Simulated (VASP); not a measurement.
## HfB$_{2}$: geometry relaxation (part 1 of 2)

HfB$_{2}$ (3 atoms in the cell), computed with Kohn-Sham DFT of a periodic cell, PBE, VASP PAW PBE potentials, recommended, no spin polarisation (VASP 6.6.1).

The structure was built on a prototype by a generator; it need not be a known phase.

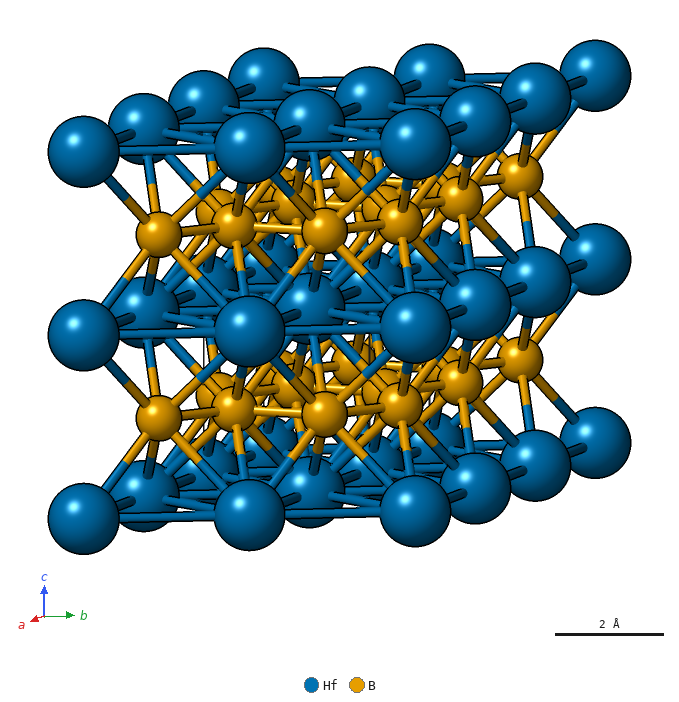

The input geometry (ball-and-stick view of the cell of the calculation, repeated 3 × 2 × 2, seen slightly off an axis). Near neighbours in the crystal (not all of them lie inside the picture): Hf has 12 B at 2.50 Å and 6 Hf at 3.13 Å; B has 3 B at 1.81 Å and 6 Hf at 2.50 Å.

INCAR
```
SYSTEM = HfB2
PREC = Accurate
ENCUT = 230
EDIFF = 1E-6
ISMEAR = 1
SIGMA = 0.1
LREAL = .False.
LASPH = .True.
NELM = 120
ALGO = Normal
ISIF = 3
LWAVE = .False.
LCHARG = .False.
GGA = PE
IBRION = 2
NSW = 60
EDIFFG = -0.005
```

KPOINTS
```
Automatic mesh
0
Gamma
  16 16 12
  0 0 0
```

POSCAR
```
HfB2
1.0
    3.1300000000      0.0000000000      0.0000000000
   -1.5650000000      2.7106595100      0.0000000000
    0.0000000000      0.0000000000      3.4600000000
Hf B
1 2
Direct
    0.0000000000      0.0000000000      0.0000000000
    0.3333333300      0.6666666700      0.5000000000
    0.6666666700      0.3333333300      0.5000000000
```

Launch command:
```bash
mpirun -np 1 vasp_std > vasp.out
```

OSZICAR
```
N       E                     dE             d eps       ncg     rms          rms(c)
DAV:   1     0.474502633934E+01    0.47450E+01   -0.51419E+03  5308   0.663E+02
DAV:   2    -0.276639716857E+02   -0.32409E+02   -0.30484E+02  6264   0.151E+02
DAV:   3    -0.284776647082E+02   -0.81369E+00   -0.80901E+00  6584   0.203E+01
DAV:   4    -0.284822214696E+02   -0.45568E-02   -0.45549E-02  5992   0.168E+00
DAV:   5    -0.284822669857E+02   -0.45516E-04   -0.45511E-04  6552   0.128E-01    0.531E+01
DAV:   6    -0.262975263841E+02    0.21847E+01   -0.49283E+00  6052   0.143E+01    0.384E+01
DAV:   7    -0.262472441020E+02    0.50282E-01   -0.16391E+00  6360   0.876E+00    0.113E+01
DAV:   8    -0.261800263372E+02    0.67218E-01   -0.47622E-01  5964   0.459E+00    0.170E+00
DAV:   9    -0.261751056057E+02    0.49207E-02   -0.34807E-02  5864   0.136E+00    0.299E-01
DAV:  10    -0.261749746930E+02    0.13091E-03   -0.10453E-03  6116   0.245E-01    0.324E-01
DAV:  11    -0.261749600202E+02    0.14673E-04   -0.67487E-05  6144   0.642E-02    0.142E-01
DAV:  12    -0.261749635681E+02   -0.35479E-05   -0.59131E-06  6128   0.198E-02    0.225E-02
DAV:  13    -0.261749636021E+02   -0.33986E-07   -0.22031E-07  3404   0.436E-03
   1 F= -.26174964E+02 E0= -.26174912E+02  d E =-.261750E+02
       N       E                     dE             d eps       ncg     rms          rms(c)
DAV:   1    -0.261989620140E+02   -0.23998E-01   -0.74842E-01  5160   0.814E+00    0.265E+00
DAV:   2    -0.261775097715E+02    0.21452E-01   -0.31810E-02  5148   0.164E+00    0.157E+00
DAV:   3    -0.261717175353E+02    0.57922E-02   -0.17877E-02  6032   0.117E+00    0.121E+00
DAV:   4    -0.261716599059E+02    0.57629E-04   -0.22757E-04  5968   0.142E-01    0.977E-01
DAV:   5    -0.261715228517E+02    0.13705E-03   -0.43727E-04  6124   0.109E-01    0.166E-01
DAV:   6    -0.261715246298E+02   -0.17781E-05   -0.20999E-05  5996   0.323E-02    0.660E-02
DAV:   7    -0.261715254385E+02   -0.80874E-06   -0.27244E-06  5880   0.976E-03
   2 F= -.26171525E+02 E0= -.26171479E+02  d E =0.343816E-02
       N       E                     dE             d eps       ncg     rms          rms(c)
DAV:   1    -0.261875825696E+02   -0.16058E-01   -0.26631E-01  5172   0.486E+00    0.160E+00
DAV:   2    -0.261801230659E+02    0.74595E-02   -0.11881E-02  5164   0.990E-01    0.944E-01
DAV:   3    -0.261779130488E+02    0.22100E-02   -0.61975E-03  6024   0.687E-01    0.726E-01
DAV:   4    -0.261778090359E+02    0.10401E-03   -0.90356E-05  5980   0.866E-02    0.534E-01
DAV:   5    -0.261777536607E+02    0.55375E-04   -0.10642E-04  6168   0.533E-02    0.109E-01
DAV:   6    -0.261777524154E+02    0.12453E-05   -0.49049E-06  6064   0.155E-02    0.235E-02
DAV:   7    -0.261777515691E+02    0.84632E-06   -0.61601E-07  3192   0.484E-03
   3 F= -.26177752E+02 E0= -.26177702E+02  d E =-.278797E-02
       N       E                     dE             d eps       ncg     rms          rms(c)
DAV:   1    -0.261778507212E+02   -0.98306E-04   -0.47035E-03  5368   0.590E-01    0.848E-02
DAV:   2    -0.261778216956E+02    0.29026E-04   -0.59781E-05  6200   0.674E-02    0.378E-02
DAV:   3    -0.261778020247E+02    0.19671E-04   -0.16221E-05  6188   0.313E-02    0.100E-02
DAV:   4    -0.261777990054E+02    0.30193E-05   -0.14181E-06  4696   0.969E-03    0.557E-03
DAV:   5    -0.261777983420E+02    0.66345E-06   -0.18618E-07  2748   0.333E-03
   4 F= -.26177798E+02 E0= -.26177742E+02  d E =-.467729E-04
```

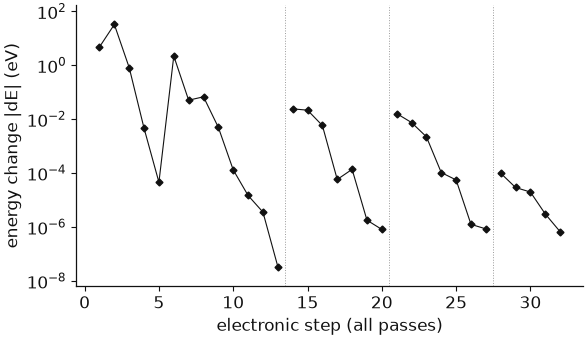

Convergence of the self-consistent field: energy change |dE| against the electronic step. Each stretch between dotted lines is the SCF of one geometry step of a relaxation. The 4 ionic steps take 5 to 13 electronic steps each. The density is held fixed in the first few steps, and dE rises again when its update begins.

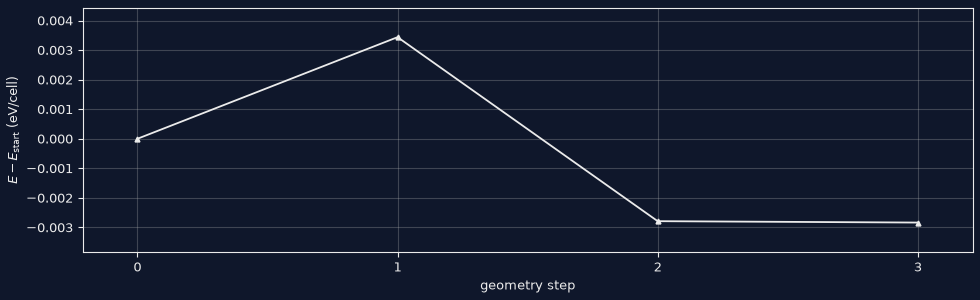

Progress of the relaxation, step by step (steps are counted from 0). The atoms keep their places relative to the cell (all moves are under 0.005 Å). Cell: a = b 3.130 → 3.122 Å (−0.3 %), c 3.460 → 3.443 Å (−0.5 %). Volume −1.0 %. Among the contacts that change: Hf1–B2 2.502 → 2.492 Å, Hf1–Hf1 3.130 → 3.122 Å, B2–B3 1.807 → 1.802 Å. The space group stays P6/mmm (No. 191). The energy falls by 2.8 meV per cell of the calculation in 3 geometry steps. (Atoms are counted from 1 in the order of the input.)

Parts of OUTCAR
```
SYSTEM = HfB2
   PREC = Accurate
   ENCUT = 230
   EDIFF = 1E-6
   ISMEAR = 1
   LREAL = .False.
   LASPH = .True.
   NELM = 120
   ISIF = 3
   GGA = PE
   IBRION = 2
   NSW = 60
   EDIFFG = -0.005

 ion  position               nearest neighbor table
   1  0.000  0.000  0.000-   2 2.50   3 2.50   2 2.50   3 2.50   2 2.50   2 2.50   3 2.50   3 2.50
                             3 2.50   3 2.50   2 2.50   2 2.50
   2  0.333  0.667  0.500-   3 1.81   3 1.81   3 1.81   1 2.50   1 2.50   1 2.50   1 2.50   1 2.50
                             1 2.50
   3  0.667  0.333  0.500-   2 1.81   2 1.81   2 1.81   1 2.50   1 2.50   1 2.50   1 2.50   1 2.50
                             1 2.50

  LATTYP: Found a hexagonal cell.
 ALAT       =     3.1300000000
 C/A-ratio  =     1.1054313099

  Lattice vectors:

 A1 = (   3.1300000000,   0.0000000000,   0.0000000000)
 A2 = (  -1.5650000000,   2.7106595100,   0.0000000000)
 A3 = (   0.0000000000,   0.0000000000,   3.4600000000)

Analysis of symmetry for initial positions (statically):
=====================================================================
 Subroutine PRICEL returns:
 Original cell was already a primitive cell.

 Routine SETGRP: Setting up the symmetry group for a
 hexagonal supercell.

 Subroutine GETGRP returns: Found 24 space group operations
 (whereof 24 operations were pure point group operations)
 out of a pool of 24 trial point group operations.

The static configuration has the point symmetry D_6h.

Analysis of symmetry for dynamics (positions and initial velocities):
=====================================================================
 Subroutine PRICEL returns:
 Original cell was already a primitive cell.

 Routine SETGRP: Setting up the symmetry group for a
 hexagonal supercell.

 Subroutine GETGRP returns: Found 24 space group operations
 (whereof 24 operations were pure point group operations)
 out of a pool of 24 trial point group operations.

The dynamic configuration has the point symmetry D_6h.

 Subroutine INISYM returns: Found 24 space group operations
 (whereof 24 operations are pure point group operations),
 and found     1 'primitive' translations

----------------------------------------------------------------------------------------

                                     Primitive cell

  volume of cell :      29.3559

  direct lattice vectors                    reciprocal lattice vectors
     3.130000000  0.000000000  0.000000000     0.319488818  0.184456955  0.000000000
    -1.565000000  2.710659510  0.000000000     0.000000000  0.368913911  0.000000000
     0.000000000  0.000000000  3.460000000     0.000000000  0.000000000  0.289017341

  length of vectors
     3.130000000  3.129999997  3.460000000     0.368913910  0.368913911  0.289017341

  position of ions in fractional coordinates (direct lattice)
     0.000000000  0.000000000  0.000000000
     0.333333330  0.666666670  0.500000000
     0.666666670  0.333333330  0.500000000

  ion indices of the primitive-cell ions
   primitive index   ion index
                 1           1
                 2           2
                 3           3

----------------------------------------------------------------------------------------

 KPOINTS: Automatic mesh

Automatic generation of k-mesh.
 Grid dimensions read from file:
 generate k-points for:   16   16   12

 Generating k-lattice:

  Cartesian coordinates                     Fractional coordinates (reciprocal lattice)
     0.019968051  0.011528560  0.000000000     0.062500000  0.000000000  0.000000000
     0.000000000  0.023057119  0.000000000     0.000000000  0.062500000  0.000000000
     0.000000000  0.000000000  0.024084778     0.000000000  0.000000000  0.083333333

  Length of vectors
     0.023057119  0.023057119  0.024084778

  Shift w.r.t. Gamma in fractional coordinates (k-lattice)
     0.000000000  0.000000000  0.000000000

 Subroutine IBZKPT returns following result:
 ===========================================

 Found    210 irreducible k-points:

 Following reciprocal coordinates:
            Coordinates               Weight
  0.000000  0.000000  0.000000      1.000000
  0.062500 -0.000000  0.000000      6.000000
  0.125000 -0.000000  0.000000      6.000000
  0.187500 -0.000000  0.000000      6.000000
  0.250000 -0.000000  0.000000      6.000000
  0.312500  0.000000  0.000000      6.000000
  0.375000 -0.000000  0.000000      6.000000
  0.437500 -0.000000  0.000000      6.000000
  0.500000 -0.000000  0.000000      3.000000
  0.062500  0.062500  0.000000      6.000000
  0.125000  0.062500  0.000000     12.000000
  0.187500  0.062500  0.000000     12.000000
  0.250000  0.062500  0.000000     12.000000
  0.312500  0.062500  0.000000     12.000000
  0.375000  0.062500  0.000000     12.000000
  0.437500  0.062500  0.000000     12.000000
  0.125000  0.125000  0.000000      6.000000
  0.187500  0.125000  0.000000     12.000000
  0.250000  0.125000  0.000000     12.000000
  0.312500  0.125000  0.000000     12.000000
  0.375000  0.125000  0.000000     12.000000
  0.437500  0.125000  0.000000      6.000000
  0.187500  0.187500  0.000000      6.000000
  0.250000  0.187500  0.000000     12.000000
 [... further k-points ...]
   k-points           NKPTS =    210   k-points in BZ     NKDIM =    210   number of bands    NBANDS=     12
   number of dos      NEDOS =    301   number of ions     NIONS =      3
   total plane-waves  NPLWV =   4608
   dimension x,y,z NGX =    16 NGY =   16 NGZ =   18
   dimension x,y,z NGXF=    32 NGYF=   32 NGZF=   36
   ions per type =               1   2
   NGX,Y,Z   is equivalent  to a cutoff of   8.50,  8.50,  8.65 a.u.
   NGXF,Y,Z  is equivalent  to a cutoff of  17.00, 17.00, 17.30 a.u.
 SYSTEM =  HfB2
   PREC   = accura    normal or accurate (medium, high low for compatibility)
   ISTART =      0    job   : 0-new  1-cont  2-samecut
   ICHARG =      2    charge: 1-file 2-atom 10-const
   ISPIN  =      1    spin polarized calculation?
   LNONCOLLINEAR =      F non collinear calculations
   LSORBIT =      F    spin-orbit coupling
   LASPH  =      T    aspherical Exc in radial PAW
   ENCUT  =  230.0 eV  16.90 Ry    4.11 a.u.   3.87  3.87  4.28*2*pi/ulx,y,z
   NELM   =    120;   NELMIN=  2; NELMDL= -5     # of ELM steps
   EDIFF  = 0.1E-05   stopping-criterion for ELM
   LREAL  =      F    real-space projection
   EDIFFG = -.5E-02   stopping-criterion for IOM
   NSW    =     60    number of steps for IOM
   IBRION =      2    ionic relax: 0-MD 1-quasi-New 2-CG
   NFREE  =      1    steps in history (QN), initial steepest desc. (CG)
   ISIF   =      3    stress and relaxation
   ISYM   =      2    0-nonsym 1-usesym 2-fastsym
   POTIM  = 0.5000    time-step for ionic-motion
   TEBEG  =    0.0;   TEEND  =   0.0 temperature during run
   PSTRESS=    0.0 pullay stress
   NELECT =      16.0000    total number of electrons
   NUPDOWN=      -1.0000    fix difference up-down
   EMIN   =  10.00;   EMAX   =-10.00  energy-range for DOS
   EFERMI =   0.00;   METHOD = LEGACY
   ISMEAR =     1;   SIGMA  =   0.10  broadening in eV -4-tet -1-fermi 0-gaus
   EFERMI_NEDOS =   21; number of points for ismear=-14 and -15
   IALGO  =     38    algorithm
   IMIX   =      4    mixing-type and parameters
     AMIX     =   0.40;   BMIX     =  1.00
     AMIX_MAG =   1.60;   BMIX_MAG =  1.00
  volume/ion in A,a.u.               =       9.79        66.03
  Fermi-wavevector in a.u.,A,eV,Ry     =   1.337262  2.527058 24.330869  1.788268
  Thomas-Fermi vector in A             =   2.465824
   LORBIT       =      0    0 simple, 1 ext, 2 COOP (PROOUT), +10 PAW based schemes
   GGA     = PE    functional components
   LHFCALC =     F    Hartree Fock is set to
   AEXX    =    0.0000 exact exchange contribution
   IVDW    =     0    specifies the selected vdW correction
   LEPSILON=     F    determine dielectric tensor
   LRPA    =     F    only Hartree local field effects (RPA)
 conjugate gradient relaxation of ions
 non-spin polarized calculation
 Methfessel and Paxton  Order N= 1 SIGMA  =   0.10
  energy-cutoff  :      230.00
  volume of cell :       29.36
 maximum number of plane-waves:       242
 NGX is ok and might be reduce to    16
   NGX =  7   NGY =  7   NGZ =  9

--------------------------------------- Ionic step        1  -------------------------------------------

 number of electron      15.9999999 magnetization

 Free energy of the ion-electron system (eV)
  ---------------------------------------------------
  Ewald energy   TEWEN  =     -1001.34261760
  -Hartree energ DENC   =       -90.05522942
  -exchange      EXHF   =         0.00000000
  -V(xc)+E(xc)   XCENC  =        36.15936080
  PAW double counting   =      3102.73922673    -3089.56059390
  entropy T*S    EENTRO =        -0.00015354
  eigenvalues    EBANDS =      -115.41939583
  Solvation  Ediel_sol  =         0.00000000
  ext. energy  EPLUGINS =         0.00000000
  ---------------------------------------------------
  free energy    TOTEN  =       -26.17496360 eV

  energy without entropy =      -26.17481006  energy(sigma->0) =      -26.17491242

------------------------ aborting loop because EDIFF is reached ----------------------------------------
```

(Continued in part 2 of 2.)

The PBE cell relaxation behind this (3 atoms in its input) needed 26 s on one MPI rank of Intel Xeon Platinum 8375C (Ice Lake). The host was shared with other jobs, which can slow a run.

Refining the calculation:

There is a fault in the input of the VASP run above. ENCUT = 230 eV lies below the default cutoff (ENMAX) of the B potential. An incomplete basis shows most in the stress, where it acts as a false pressure (Pulay stress), and so also in a relaxed cell. The usual choice for stresses is about 1.3 times the largest ENMAX.

The run was repeated with this line in the INCAR, and nothing else changed:

```
ENCUT = 420
```

|  | first run | second run |
| --- | --- | --- |
| relaxed volume per atom (Å³) | 9.68 | 9.94 |
| relaxed length of the first cell vector (Å) | 3.122 | 3.143 |
| relaxed length of the third cell vector (Å) | 3.443 | 3.487 |

With the change the relaxed volume per atom grows by 0.26 Å³ (2.7 %). As far as this setting goes, the second run's values are the better ones. The other settings and the input cell are as before, and weren't tested.

Both runs used VASP 6.6.1, the later one in a build with local bug fixes that don't change this comparison. The second took 62 s on one core of an Intel Xeon 6975P-C, on a shared host.
